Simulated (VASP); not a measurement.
## Geometry relaxation, with input and output: Ge (part 3 of 3)

Ge (Fd-3m, 2 atoms in the cell); Kohn-Sham DFT of a periodic cell, PBE, VASP PAW PBE potentials, recommended, no spin polarisation (VASP 6.6.1); cutoff 230 eV, 10×10×10 k-mesh, Gaussian smearing of 0.02 eV. The structure was built on a prototype by a generator; it need not be a known phase.

Geometry of the input (Å; fractional positions):
```
0.0000  2.8400  2.8400
2.8400  0.0000  2.8400
2.8400  2.8400  0.0000
Ge 0.0000  0.0000  0.0000
Ge 0.2500  0.2500  0.2500
```

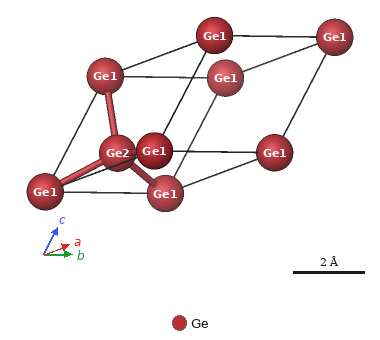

*The geometry at step 2, counting from 0 (ball-and-stick view of the cell of the calculation, seen at an oblique angle; atoms are numbered from 1 in the order of the input).*

Parts of OUTCAR, continued
```
 VOLUME and BASIS-vectors are now :
 -----------------------------------------------------------------------------
  energy-cutoff  :      230.00
  volume of cell :       16.47
      direct lattice vectors                 reciprocal lattice vectors
    -0.000000000  2.019243289  2.019243289    -0.247617512  0.247617512  0.247617512
     2.019243289  0.000000000  2.019243289     0.247617512 -0.247617512  0.247617512
     2.019243289  2.019243289 -0.000000000     0.247617512  0.247617512 -0.247617512

 POSITION                                       TOTAL-FORCE (eV/Angst)
 -----------------------------------------------------------------------------------
      0.00000      0.00000      0.00000         0.000000      0.000000      0.000000
      1.00962      1.00962      1.00962        -0.000000     -0.000000     -0.000000
 -----------------------------------------------------------------------------------
    total drift:                                0.000000      0.000000      0.000000

  FREE ENERGIE OF THE ION-ELECTRON SYSTEM (eV)
  ---------------------------------------------------
  free  energy   TOTEN  =        16.1638523224 eV

  energy  without entropy=       16.1640711119  energy(sigma->0) =       16.16396172

--------------------------------------- Ionic step        3  -------------------------------------------

 number of electron      27.9999804 magnetization

------------------------ aborting loop because EDIFF is reached ----------------------------------------

  FORCE on cell =-STRESS in cart. coord.  units (eV):
  Direction    XX          YY          ZZ          XY          YZ          ZX
  --------------------------------------------------------------------------------------
  -------------------------------------------------------------------------------------
  Total       -0.7015831     -0.7015831     -0.7015831     -0.0000000      0.0000000      0.0000000
  in kB      -28.3100281    -28.3100281    -28.3100281     -0.0000000      0.0000000      0.0000000
  external PRESSURE =     -28.3100281 kB  Pullay stress =       0.0000000 kB

 VOLUME and BASIS-vectors are now :
 -----------------------------------------------------------------------------
  energy-cutoff  :      230.00
  volume of cell :       39.71
      direct lattice vectors                 reciprocal lattice vectors
    -0.000000000  2.707736923  2.707736923    -0.184656048  0.184656048  0.184656048
     2.707736923  0.000000000  2.707736923     0.184656048 -0.184656048  0.184656048
     2.707736923  2.707736923 -0.000000000     0.184656048  0.184656048 -0.184656048

 POSITION                                       TOTAL-FORCE (eV/Angst)
 -----------------------------------------------------------------------------------
      5.41547      5.41547      5.41547         0.000000      0.000000      0.000000
      1.35387      1.35387      1.35387        -0.000000     -0.000000     -0.000000
 -----------------------------------------------------------------------------------
    total drift:                                0.000000      0.000000      0.000000

  FREE ENERGIE OF THE ION-ELECTRON SYSTEM (eV)
  ---------------------------------------------------
  free  energy   TOTEN  =        -9.1360423869 eV

  energy  without entropy=       -9.1360423869  energy(sigma->0) =       -9.13604239

--------------------------------------- Ionic step        4  -------------------------------------------

 number of electron      27.9999788 magnetization

------------------------ aborting loop because EDIFF is reached ----------------------------------------

  FORCE on cell =-STRESS in cart. coord.  units (eV):
  Direction    XX          YY          ZZ          XY          YZ          ZX
  --------------------------------------------------------------------------------------
  -------------------------------------------------------------------------------------
  Total       -0.2140165     -0.2140165     -0.2140165      0.0000000      0.0000000     -0.0000000
  in kB       -8.6994866     -8.6994866     -8.6994866      0.0000000      0.0000000     -0.0000000
  external PRESSURE =      -8.6994866 kB  Pullay stress =       0.0000000 kB

 VOLUME and BASIS-vectors are now :
 -----------------------------------------------------------------------------
  energy-cutoff  :      230.00
  volume of cell :       39.42
      direct lattice vectors                 reciprocal lattice vectors
    -0.000000000  2.701125410  2.701125410    -0.185108029  0.185108029  0.185108029
     2.701125410  0.000000000  2.701125410     0.185108029 -0.185108029  0.185108029
     2.701125410  2.701125410 -0.000000000     0.185108029  0.185108029 -0.185108029

 POSITION                                       TOTAL-FORCE (eV/Angst)
 -----------------------------------------------------------------------------------
      0.00000      0.00000      0.00000        -0.000000     -0.000000     -0.000000
      1.35056      1.35056      1.35056         0.000000      0.000000      0.000000
 -----------------------------------------------------------------------------------
    total drift:                                0.000000      0.000000      0.000000

  FREE ENERGIE OF THE ION-ELECTRON SYSTEM (eV)
  ---------------------------------------------------
  free  energy   TOTEN  =        -9.1392381364 eV

  energy  without entropy=       -9.1392381364  energy(sigma->0) =       -9.13923814

--------------------------------------- Ionic step        5  -------------------------------------------

 number of electron      27.9999784 magnetization

 Free energy of the ion-electron system (eV)
  ---------------------------------------------------
  ext. energy  EPLUGINS =         0.00000000
  ---------------------------------------------------
  free energy    TOTEN  =        -9.13956354 eV

  energy without entropy =       -9.13956354  energy(sigma->0) =       -9.13956354

 E-fermi :   6.6038     XC(G=0): -10.6147

 val. band max:        6.4799766224   @ k =   0.0000   0.0000   0.0000
 cond. band min:       6.8174229243   @ k =   0.4000   0.4000   0.0000
 fundamental gap:      0.3374463019
 Fermi energy:         6.6038218719

 k-point     1 :       0.0000    0.0000    0.0000
  band No.  band energies     occupation
      1     -18.7498      2.00000
      2     -18.7498      2.00000
      3     -18.7498      2.00000
      4     -18.6883      2.00000
      5     -18.6883      2.00000
      6     -18.4075      2.00000
      7     -18.4075      2.00000
      8     -18.4075      2.00000
      9     -18.3725      2.00000
     10     -18.3725      2.00000
     11      -7.4656      2.00000
     12       6.4800      2.00000
     13       6.4800      2.00000
     14       6.4800      2.00000
     15       7.8630      0.00000
     16       9.0758      0.00000
     17       9.0758      0.00000
     18       9.0758      0.00000

 k-point     2 :       0.1000    0.0000    0.0000
  band No.  band energies     occupation
      1     -18.7607      2.00000
      2     -18.7607      2.00000
      3     -18.7454      2.00000
      4     -18.6833      2.00000
      5     -18.6833      2.00000
      6     -18.4181      2.00000
      7     -18.4181      2.00000
      8     -18.4153      2.00000
      9     -18.3718      2.00000
     10     -18.3718      2.00000
     11      -7.3262      2.00000
     12       4.7744      2.00000
     13       6.1984      2.00000
     14       6.1984      2.00000
     15       8.2624      0.00000
     16       9.4439      0.00000
     17       9.4439      0.00000
     18      10.0488      0.00000

 k-point     3 :       0.2000    0.0000    0.0000
  band No.  band energies     occupation
      1     -18.7696      2.00000
      2     -18.7696      2.00000
      3     -18.7380      2.00000
      4     -18.6782      2.00000
      5     -18.6782      2.00000
      6     -18.4429      2.00000
      7     -18.4429      2.00000
      8     -18.4277      2.00000
      9     -18.3711      2.00000
     10     -18.3711      2.00000
     11      -6.9143      2.00000
     12       2.5482      2.00000
     13       5.6782      2.00000
     14       5.6782      2.00000
     15       7.8683      0.00000
     16      10.0785      0.00000
     17      10.0786      0.00000
     18      12.0149      0.00000

 k-point     4 :       0.3000    0.0000    0.0000
  band No.  band energies     occupation
      1     -18.7780      2.00000
      2     -18.7780      2.00000
      3     -18.7227      2.00000
      4     -18.6596      2.00000
      5     -18.6596      2.00000
      6     -18.4541      2.00000
      7     -18.4540      2.00000
      8     -18.4356      2.00000
      9     -18.3643      2.00000
     10     -18.3643      2.00000
     11      -6.2583      2.00000
     12       0.5161      2.00000
     13       5.2260      2.00000
     14       5.2260      2.00000
     15       7.4681      0.00000
     16      10.3719      0.00000
     17      10.3719      0.00000
     18      13.8061      0.00000

 k-point     5 :       0.4000    0.0000    0.0000
  band No.  band energies     occupation
      1     -18.7786      2.00000
      2     -18.7786      2.00000
      3     -18.7330      2.00000
      4     -18.6522      2.00000
      5     -18.6522      2.00000
      6     -18.4566      2.00000
      7     -18.4566      2.00000
      8     -18.4457      2.00000
      9     -18.3605      2.00000
     10     -18.3605      2.00000
     11      -5.4676      2.00000
     12      -1.1216      2.00000
     13       4.9375      2.00000
     14       4.9375      2.00000
     15       7.2121      0.00000
     16      10.3272      0.00000
     17      10.3273      0.00000
     18      13.7842      0.00000

 [... the levels of 18 k-points are left out ...]

 k-point    24 :       0.4000    0.3000    0.0000
  band No.  band energies     occupation
      1     -18.8040      2.00000
      2     -18.7922      2.00000
      3     -18.7300      2.00000
      4     -18.6226      2.00000
      5     -18.5912      2.00000
      6     -18.5506      2.00000
      7     -18.4699      2.00000
      8     -18.4143      2.00000
      9     -18.3606      2.00000
     10     -18.3486      2.00000
     11      -5.1532      2.00000
     12      -0.3712      2.00000
     13       2.9220      2.00000
     14       3.3860      2.00000
     15       7.3213      0.00000
     16       8.6673      0.00000
     17      13.9353      0.00000
     18      14.4113      0.00000

 [... further k-points ...]

------------------------ aborting loop because EDIFF is reached ----------------------------------------

  FORCE on cell =-STRESS in cart. coord.  units (eV):
  Direction    XX          YY          ZZ          XY          YZ          ZX
  --------------------------------------------------------------------------------------
  -------------------------------------------------------------------------------------
  Total        0.0028371      0.0028371      0.0028371      0.0000000      0.0000000      0.0000000
  in kB        0.1156945      0.1156945      0.1156945      0.0000000      0.0000000      0.0000000
  external PRESSURE =       0.1156945 kB  Pullay stress =       0.0000000 kB

 VOLUME and BASIS-vectors are now :
 -----------------------------------------------------------------------------
  energy-cutoff  :      230.00
  volume of cell :       39.29
      direct lattice vectors                 reciprocal lattice vectors
    -0.000000000  2.698231856  2.698231856    -0.185306537  0.185306537  0.185306537
     2.698231856  0.000000000  2.698231856     0.185306537 -0.185306537  0.185306537
     2.698231856  2.698231856 -0.000000000     0.185306537  0.185306537 -0.185306537

 POSITION                                       TOTAL-FORCE (eV/Angst)
 -----------------------------------------------------------------------------------
      0.00000      0.00000      0.00000        -0.000000     -0.000000     -0.000000
      1.34912      1.34912      1.34912         0.000000      0.000000      0.000000
 -----------------------------------------------------------------------------------
    total drift:                                0.000000     -0.000000      0.000000

  FREE ENERGIE OF THE ION-ELECTRON SYSTEM (eV)
  ---------------------------------------------------
  free  energy   TOTEN  =        -9.1395635427 eV

  energy  without entropy=       -9.1395635427  energy(sigma->0) =       -9.13956354

 reached required accuracy - stopping structural energy minimisation
```

CONTCAR
```
Ge
   1.00000000000000
    -0.0000000000000000    2.6982318562786776    2.6982318562786780
     2.6982318562786776    0.0000000000000000    2.6982318562786780
     2.6982318562786776    2.6982318562786776   -0.0000000000000000
  Ge
     2
Direct
     0.0000000000000000    0.0000000000000000    0.0000000000000000
     0.2500000000000000    0.2500000000000000    0.2500000000000000

  0.00000000E+00  0.00000000E+00  0.00000000E+00
  0.00000000E+00  0.00000000E+00  0.00000000E+00
```

Trajectory as extended XYZ (Å, eV, eV/Å), 5 frames, from step=0 to step=4
```
2
Lattice="0.0000 2.8400 2.8400 2.8400 0.0000 2.8400 2.8400 2.8400 0.0000" Properties=species:S:1:pos:R:3:forces:R:3 step=0 energy=-8.28849
Ge    0.0000    0.0000    0.0000    0.0000   0.0000   0.0000
Ge    1.4200    1.4200    1.4200    0.0000   0.0000   0.0000
2
Lattice="-0.0000 2.0192 2.0192 2.0192 0.0000 2.0192 2.0192 2.0192 -0.0000" Properties=species:S:1:pos:R:3:forces:R:3 step=1 energy=16.16385
Ge    0.0000    0.0000    0.0000    0.0000   0.0000   0.0000
Ge    1.0096    1.0096    1.0096    0.0000   0.0000   0.0000
2
Lattice="-0.0000 2.7077 2.7077 2.7077 0.0000 2.7077 2.7077 2.7077 -0.0000" Properties=species:S:1:pos:R:3:forces:R:3 step=2 energy=-9.13604
Ge    5.4155    5.4155    5.4155    0.0000   0.0000   0.0000
Ge    1.3539    1.3539    1.3539    0.0000   0.0000   0.0000
2
Lattice="-0.0000 2.7011 2.7011 2.7011 0.0000 2.7011 2.7011 2.7011 -0.0000" Properties=species:S:1:pos:R:3:forces:R:3 step=3 energy=-9.13924
Ge    0.0000    0.0000    0.0000    0.0000   0.0000   0.0000
Ge    1.3506    1.3506    1.3506    0.0000   0.0000   0.0000
2
Lattice="-0.0000 2.6982 2.6982 2.6982 0.0000 2.6982 2.6982 2.6982 -0.0000" Properties=species:S:1:pos:R:3:forces:R:3 step=4 energy=-9.13956
Ge    0.0000    0.0000    0.0000    0.0000   0.0000   0.0000
Ge    1.3491    1.3491    1.3491    0.0000   0.0000   0.0000
```

Key numbers

| quantity | value |
| --- | --- |
| outcome | converged |
| space group (tolerance 0.01 Å) | Fd-3m (227) |
| electrons treated | 28 |
| free energy | −9.1396 eV |
| Fermi energy | 6.604 eV |
| gap on the k-point mesh | 0.34 eV |
| pressure | 0.01 GPa |
| final volume | 39.29 Å³ |
| largest force (length of the vector) at the end | under 0.001 eV/Å |
| final cell | a = 3.816 Å, b = 3.816 Å, c = 3.816 Å, α = 60.00°, β = 60.00°, γ = 60.00° |
| hardware | 1 thread of Intel Xeon (Sapphire Rapids), 64 GiB of memory available, shared host |
| wall time | 40 s |
| peak memory | 0.13 GiB |

Remarks

The volume changed by more than 5 % on the plane waves of the start, so the result carries a basis error; a second relaxation from the end is advised.

Checking the settings:

There is a fault in the input of the VASP run above. ENCUT = 230 eV lies below the default cutoff (ENMAX) of the Ge_d potential. An incomplete basis shows most in the stress, where it acts as a false pressure (Pulay stress), and so also in a relaxed cell. The usual choice for stresses is about 1.3 times the largest ENMAX.

The run was repeated with this line in the INCAR, and nothing else changed:

```
ENCUT = 410
```

|  | first run | second run |
| --- | --- | --- |
| relaxed volume per atom (Å³) | 19.64 | 23.72 |
| relaxed length of the first cell vector (Å) | 3.816 | 4.064 |

With the change the relaxed volume per atom grows by 4.08 Å³ (21 %). As far as this setting goes, the second run's values are the better ones. The other settings and the input cell are as before, and weren't tested.

Both runs used VASP 6.6.1, the later one in a build with local bug fixes that don't change this comparison. The second took 34 s on one core of an Intel Xeon 6975P-C, on a shared host.

The run was started with:

```sh
cat potpaw_PBE.64/Ge_d/POTCAR > POTCAR
mpirun -np 1 vasp_std > vasp.out
```
